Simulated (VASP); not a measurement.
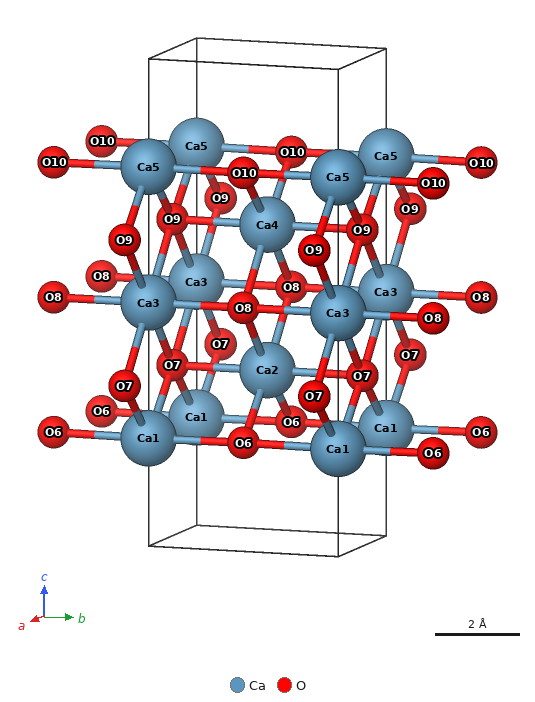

Figure 1. The structure as given in the input (ball-and-stick view of the cell of the calculation, seen slightly off an axis; bonded neighbours outside the cell are drawn too; atoms are numbered from 1 in the order of the input). Near neighbours in the crystal (not all of them lie inside the picture): Ca has 4 O at 2.29 to 2.42 Å; Ca has 6 O at 2.28 to 2.46 Å; O has 4 Ca at 2.28 to 2.42 Å; O has 6 Ca at 2.29 to 2.46 Å.

## Run report: CaO, workfunction calculation (part 1 of 2)

System: CaO (slab, 10 atoms in the cell).
Method: Kohn-Sham DFT of a periodic cell, PBE, VASP PAW PBE potentials, recommended, no spin polarisation (VASP 6.6.1).

**INCAR**
```
SYSTEM = CaO
ALGO = Normal ; DIPOL = 0.5 0.5 0.500
EDIFF = 1E-6 ; ENCUT = 520
GGA = PE ; IDIPOL = 3
ISIF = 2 ; ISMEAR = 0
KPAR = 4 ; LASPH = .True.
LCHARG = .True. ; LDIPOL = .True.
LREAL = .False. ; LVACPOTAV = .True.
LVHAR = .True. ; LWAVE = .False.
NELM = 60 ; PREC = Accurate
SIGMA = 0.03
```

**KPOINTS**
```
k-points
0
Gamma
  8 5 1
  0 0 0
```

**POSCAR**
```
CaO                                     
1.0
    3.4209260200      0.0000000000      0.0000000000
    0.0000000000      4.8379200000      0.0000000000
    0.0000000000      0.0000000000     11.8418107500
  Ca              O             
     5     5
Direct
     0.0000000000000000    0.0000000000000000    0.2213322568681603
     0.5000000000000000    0.5000000000000000    0.3506815075884284
     0.0000000000000000    0.0000000000000000    0.5000042699999980
     0.5000000000000000    0.5000000000000000    0.6493270424115755
     0.0000000000000000    0.0000000000000000    0.7786677431318395
     0.0000000000000000    0.5000000000000000    0.2230369868188543
     0.5000000000000000    0.0000000000000000    0.3501923319861798
     0.0000000000000000    0.5000000000000000    0.5000042699999980
     0.5000000000000000    0.0000000000000000    0.6498162180138243
     0.0000000000000000    0.5000000000000000    0.7769630131811456
```

Hardware: 4 threads of Intel Xeon (Sapphire Rapids), 64 GiB of memory available, shared host.

Command:
```bash
cat potpaw_PBE.64/Ca_sv/POTCAR potpaw_PBE.64/O/POTCAR > POTCAR
mpirun -np 4 vasp_std > vasp.out
```

**OSZICAR**
```
N       E                     dE             d eps       ncg     rms          rms(c)
DAV:   1     0.929698893768E+03    0.92970E+03   -0.41139E+04  1488   0.163E+03
DAV:   2     0.164267727770E+02   -0.91327E+03   -0.89201E+03  1744   0.484E+02
DAV:   3    -0.687831368931E+02   -0.85210E+02   -0.84616E+02  1992   0.137E+02
DAV:   4    -0.734034661987E+02   -0.46203E+01   -0.46084E+01  2216   0.313E+01
DAV:   5    -0.738789736767E+02   -0.47551E+00   -0.47536E+00  2440   0.677E+00    0.203E+01
DAV:   6    -0.621720282475E+02    0.11707E+02   -0.67569E+01  2168   0.378E+01    0.871E+00
DAV:   7    -0.617120584020E+02    0.45997E+00   -0.85234E+00  1808   0.137E+01    0.461E+00
DAV:   8    -0.610464685983E+02    0.66559E+00   -0.21173E+00  1776   0.724E+00    0.169E+00
DAV:   9    -0.608867493956E+02    0.15972E+00   -0.40339E-01  1856   0.302E+00    0.721E-01
DAV:  10    -0.608601592637E+02    0.26590E-01   -0.19938E-01  2136   0.185E+00    0.681E-01
DAV:  11    -0.608611902827E+02   -0.10310E-02   -0.67601E-02  1808   0.112E+00    0.219E-01
DAV:  12    -0.608653119672E+02   -0.41217E-02   -0.10235E-02  1840   0.406E-01    0.111E-01
DAV:  13    -0.608679760988E+02   -0.26641E-02   -0.76999E-03  1688   0.417E-01    0.878E-02
DAV:  14    -0.608682492567E+02   -0.27316E-03   -0.16821E-03  1752   0.181E-01    0.435E-02
DAV:  15    -0.608683830328E+02   -0.13378E-03   -0.92309E-04  1792   0.123E-01    0.406E-02
DAV:  16    -0.608683897336E+02   -0.67008E-05   -0.24529E-04  1600   0.656E-02    0.935E-03
DAV:  17    -0.608683922013E+02   -0.24677E-05   -0.17891E-05  2048   0.176E-02    0.314E-03
DAV:  18    -0.608683938924E+02   -0.16911E-05   -0.25355E-06  1264   0.823E-03    0.143E-03
DAV:  19    -0.608683945788E+02   -0.68640E-06   -0.48269E-07  1096   0.448E-03
   1 F= -.60868395E+02 E0= -.60868395E+02  d E =-.900703E-27
```

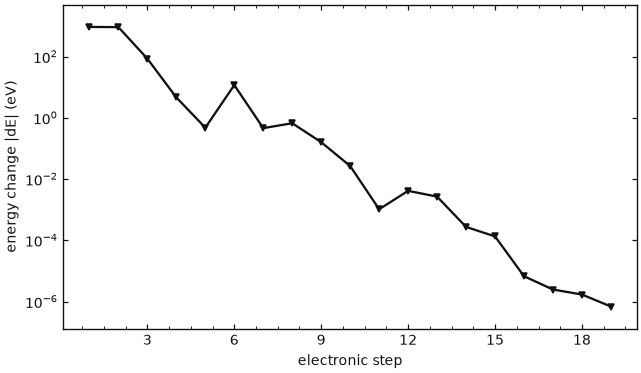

Figure 2. Convergence of the self-consistent field: energy change |dE| against the electronic step. It takes 19 electronic steps. The density is held fixed in the first few steps, and dE rises again when its update begins.

**Parts of OUTCAR**
```
SYSTEM = CaO
   EDIFF = 1E-6
   ENCUT = 520
   GGA = PE
   ISIF = 2
   ISMEAR = 0
   LASPH = .True.
   LREAL = .False.
   NELM = 60
   PREC = Accurate

 ion  position               nearest neighbor table
   1  0.000  0.000  0.221-   7 2.29   7 2.29   6 2.42   6 2.42
   2  0.500  0.500  0.351-   6 2.28   6 2.28   7 2.42   7 2.42   8 2.46   8 2.46
   3  0.000  0.000  0.500-   8 2.42   8 2.42   7 2.46   7 2.46   9 2.46   9 2.46
   4  0.500  0.500  0.649-  10 2.28  10 2.28   9 2.42   9 2.42   8 2.46   8 2.46
   5  0.000  0.000  0.779-   9 2.29   9 2.29  10 2.42  10 2.42
   6  0.000  0.500  0.223-   2 2.28   2 2.28   1 2.42   1 2.42
   7  0.500  0.000  0.350-   1 2.29   1 2.29   2 2.42   2 2.42   3 2.46   3 2.46
   8  0.000  0.500  0.500-   3 2.42   3 2.42   2 2.46   2 2.46   4 2.46   4 2.46
   9  0.500  0.000  0.650-   5 2.29   5 2.29   4 2.42   4 2.42   3 2.46   3 2.46
  10  0.000  0.500  0.777-   4 2.28   4 2.28   5 2.42   5 2.42

  LATTYP: Found a simple orthorhombic cell.
 ALAT       =     3.4209260200
 B/A-ratio  =     1.4142135702
 C/A-ratio  =     3.4615804846

  Lattice vectors:

 A1 = (   3.4209260200,   0.0000000000,   0.0000000000)
 A2 = (   0.0000000000,   4.8379200000,   0.0000000000)
 A3 = (   0.0000000000,   0.0000000000,  11.8418107500)

Analysis of symmetry for initial positions (statically):
=====================================================================
 Subroutine PRICEL returns:
 Original cell was already a primitive cell.

 Routine SETGRP: Setting up the symmetry group for a
 simple orthorhombic supercell.

 Subroutine GETGRP returns: Found  8 space group operations
 (whereof  8 operations were pure point group operations)
 out of a pool of  8 trial point group operations.

The static configuration has the point symmetry D_2h.

Analysis of symmetry for dynamics (positions and initial velocities):
=====================================================================
 Subroutine PRICEL returns:
 Original cell was already a primitive cell.

 Routine SETGRP: Setting up the symmetry group for a
 simple orthorhombic supercell.

 Subroutine GETGRP returns: Found  8 space group operations
 (whereof  8 operations were pure point group operations)
 out of a pool of  8 trial point group operations.

The dynamic configuration has the point symmetry D_2h.

 Subroutine INISYM returns: Found  8 space group operations
 (whereof  8 operations are pure point group operations),
 and found     1 'primitive' translations

----------------------------------------------------------------------------------------

                                     Primitive cell

  volume of cell :     195.9839

  direct lattice vectors                    reciprocal lattice vectors
     3.420926020  0.000000000  0.000000000     0.292318511  0.000000000  0.000000000
     0.000000000  4.837920000  0.000000000     0.000000000  0.206700400  0.000000000
     0.000000000  0.000000000 11.841810750     0.000000000  0.000000000  0.084446545

  length of vectors
     3.420926020  4.837920000 11.841810750     0.292318511  0.206700400  0.084446545

  position of ions in fractional coordinates (direct lattice)
     0.000000000  0.000000000  0.221332257
     0.500000000  0.500000000  0.350681508
     0.000000000  0.000000000  0.500004270
     0.500000000  0.500000000  0.649327042
     0.000000000  0.000000000  0.778667743
     0.000000000  0.500000000  0.223036987
     0.500000000  0.000000000  0.350192332
     0.000000000  0.500000000  0.500004270
     0.500000000  0.000000000  0.649816218
     0.000000000  0.500000000  0.776963013

  ion indices of the primitive-cell ions
   primitive index   ion index
                 1           1
                 2           2
                 3           3
                 4           4
                 5           5
                 6           6
                 7           7
                 8           8
                 9           9
                10          10

----------------------------------------------------------------------------------------

 KPOINTS: k-points

Automatic generation of k-mesh.
 Grid dimensions read from file:
 generate k-points for:    8    5    1

 Generating k-lattice:

  Cartesian coordinates                     Fractional coordinates (reciprocal lattice)
     0.036539814  0.000000000  0.000000000     0.125000000  0.000000000  0.000000000
     0.000000000  0.041340080  0.000000000     0.000000000  0.200000000  0.000000000
     0.000000000  0.000000000  0.084446545     0.000000000  0.000000000  1.000000000

  Length of vectors
     0.036539814  0.041340080  0.084446545

  Shift w.r.t. Gamma in fractional coordinates (k-lattice)
     0.000000000  0.000000000  0.000000000

 Subroutine IBZKPT returns following result:
 ===========================================

 Found     15 irreducible k-points:

 Following reciprocal coordinates:
            Coordinates               Weight
  0.000000  0.000000  0.000000      1.000000
  0.125000  0.000000  0.000000      2.000000
  0.250000  0.000000  0.000000      2.000000
  0.375000  0.000000  0.000000      2.000000
  0.500000  0.000000  0.000000      1.000000
  0.000000  0.200000  0.000000      2.000000
  0.125000  0.200000  0.000000      4.000000
  0.250000  0.200000  0.000000      4.000000
  0.375000  0.200000  0.000000      4.000000
  0.500000  0.200000  0.000000      2.000000
  0.000000  0.400000  0.000000      2.000000
  0.125000  0.400000  0.000000      4.000000
  0.250000  0.400000  0.000000      4.000000
  0.375000  0.400000  0.000000      4.000000
  0.500000  0.400000  0.000000      2.000000
   k-points           NKPTS =     15   k-points in BZ     NKDIM =     15   number of bands    NBANDS=     48
   number of dos      NEDOS =    301   number of ions     NIONS =     10
   total plane-waves  NPLWV =  90720
   dimension x,y,z NGX =    28 NGY =   36 NGZ =   90
   dimension x,y,z NGXF=    56 NGYF=   72 NGZF=  180
   ions per type =               5   5
   NGX,Y,Z   is equivalent  to a cutoff of  13.61, 12.37, 12.64 a.u.
   NGXF,Y,Z  is equivalent  to a cutoff of  27.21, 24.74, 25.27 a.u.
 SYSTEM =  CaO
   PREC   = accura    normal or accurate (medium, high low for compatibility)
   ISTART =      0    job   : 0-new  1-cont  2-samecut
   ICHARG =      2    charge: 1-file 2-atom 10-const
   ISPIN  =      1    spin polarized calculation?
   LNONCOLLINEAR =      F non collinear calculations
   LSORBIT =      F    spin-orbit coupling
   LASPH  =      T    aspherical Exc in radial PAW
   ENCUT  =  520.0 eV  38.22 Ry    6.18 a.u.   6.36  9.00 22.02*2*pi/ulx,y,z
   NELM   =     60;   NELMIN=  2; NELMDL= -5     # of ELM steps
   EDIFF  = 0.1E-05   stopping-criterion for ELM
   LREAL  =      F    real-space projection
   EDIFFG = 0.1E-04   stopping-criterion for IOM
   NSW    =      0    number of steps for IOM
   IBRION =     -1    ionic relax: 0-MD 1-quasi-New 2-CG
   NFREE  =      0    steps in history (QN), initial steepest desc. (CG)
   ISIF   =      2    stress and relaxation
   ISYM   =      2    0-nonsym 1-usesym 2-fastsym
   POTIM  = 0.5000    time-step for ionic-motion
   TEBEG  =    0.0;   TEEND  =   0.0 temperature during run
   PSTRESS=    0.0 pullay stress
   NELECT =      80.0000    total number of electrons
   NUPDOWN=      -1.0000    fix difference up-down
   EMIN   =  10.00;   EMAX   =-10.00  energy-range for DOS
   EFERMI =   0.00;   METHOD = LEGACY
   ISMEAR =     0;   SIGMA  =   0.03  broadening in eV -4-tet -1-fermi 0-gaus
   EFERMI_NEDOS =   21; number of points for ismear=-14 and -15
   IALGO  =     38    algorithm
   IMIX   =      4    mixing-type and parameters
     AMIX     =   0.40;   BMIX     =  1.00
     AMIX_MAG =   1.60;   BMIX_MAG =  1.00
  volume/ion in A,a.u.               =      19.60       132.26
  Fermi-wavevector in a.u.,A,eV,Ry     =   1.214408  2.294899 20.065697  1.474787
  Thomas-Fermi vector in A             =   2.349829
   LORBIT       =      0    0 simple, 1 ext, 2 COOP (PROOUT), +10 PAW based schemes
   GGA     = PE    functional components
   LHFCALC =     F    Hartree Fock is set to
   AEXX    =    0.0000 exact exchange contribution
   IVDW    =     0    specifies the selected vdW correction
   LEPSILON=     F    determine dielectric tensor
   LRPA    =     F    only Hartree local field effects (RPA)
 non-spin polarized calculation
 Gauss-broadening in eV      SIGMA  =   0.03
  energy-cutoff  :      520.00
  volume of cell :      195.98
 maximum number of plane-waves:      5302
 NGX is ok and might be reduce to    28
   NGX = 13   NGY = 17   NGZ = 45

 number of electron      79.9999972 magnetization

 dipolmoment           0.000000      0.000000     -0.001744 electrons x Angstroem

 Free energy of the ion-electron system (eV)
  ---------------------------------------------------
  ext. energy  EPLUGINS =         0.00000000
  ---------------------------------------------------
  free energy    TOTEN  =       -60.86839458 eV

  energy without entropy =      -60.86839458  energy(sigma->0) =      -60.86839458

 E-fermi :   1.3981     XC(G=0):  -8.2932

 val. band max:        1.1765779590   @ k =   0.0000   0.0000   0.0000
 cond. band min:       2.6419138486   @ k =   0.0000   0.0000   0.0000
 fundamental gap:      1.4653358896
 Fermi energy:         1.3980636663
```

Cost: the VASP run behind this needed 41 s of wall time on 4 MPI ranks of Intel Xeon Platinum 8488C (Sapphire Rapids). The machine was shared with other jobs, which can slow a run.

Refining the calculation:

There is a warning in the output of the VASP run above:

```
The minimum charge density times volume of the cell along the axis
of the dipole correction is larger 1E-1, which could mean that your
workfunction is not accurate as there is no field free region in
your cell. Please consider either increasing the size of your cell
along the dipole correction (vacuum dimension) or perhaps
increasing the precision of your calculation.
```

The vacuum is too thin. The density hasn't died away where the dipole correction puts its step in the potential, so the correction isn't reliable.

The run was repeated with 8 Å more vacuum around the slab, and nothing else changed.

The warning no longer appears.

|  | first run | second run |
| --- | --- | --- |
| dipole moment along the normal (e·Å) | -0.002 | -0.002 |
| gap on the k mesh (eV) | 1.47 | 1.98 |
| energy per atom, σ → 0 (eV) | -6.0868 | -6.0930 |
| largest force on an atom (eV/Å) | 0.009 | 0.042 |

With the change the gap rises by 0.51 eV and the energy per atom falls by 0.0062 eV. As far as this setting goes, the second run's values are the better ones. The other settings are as before, and weren't tested. A separate warning, that VASP found no points to average the vacuum level over, does appear in the second run's output, so the level should be checked against the potential.

Both runs used VASP 6.6.1, the later one in a build with local bug fixes that don't change this comparison. The second took 5.3 min on one core of an Intel Xeon 6975P-C, on a shared host.
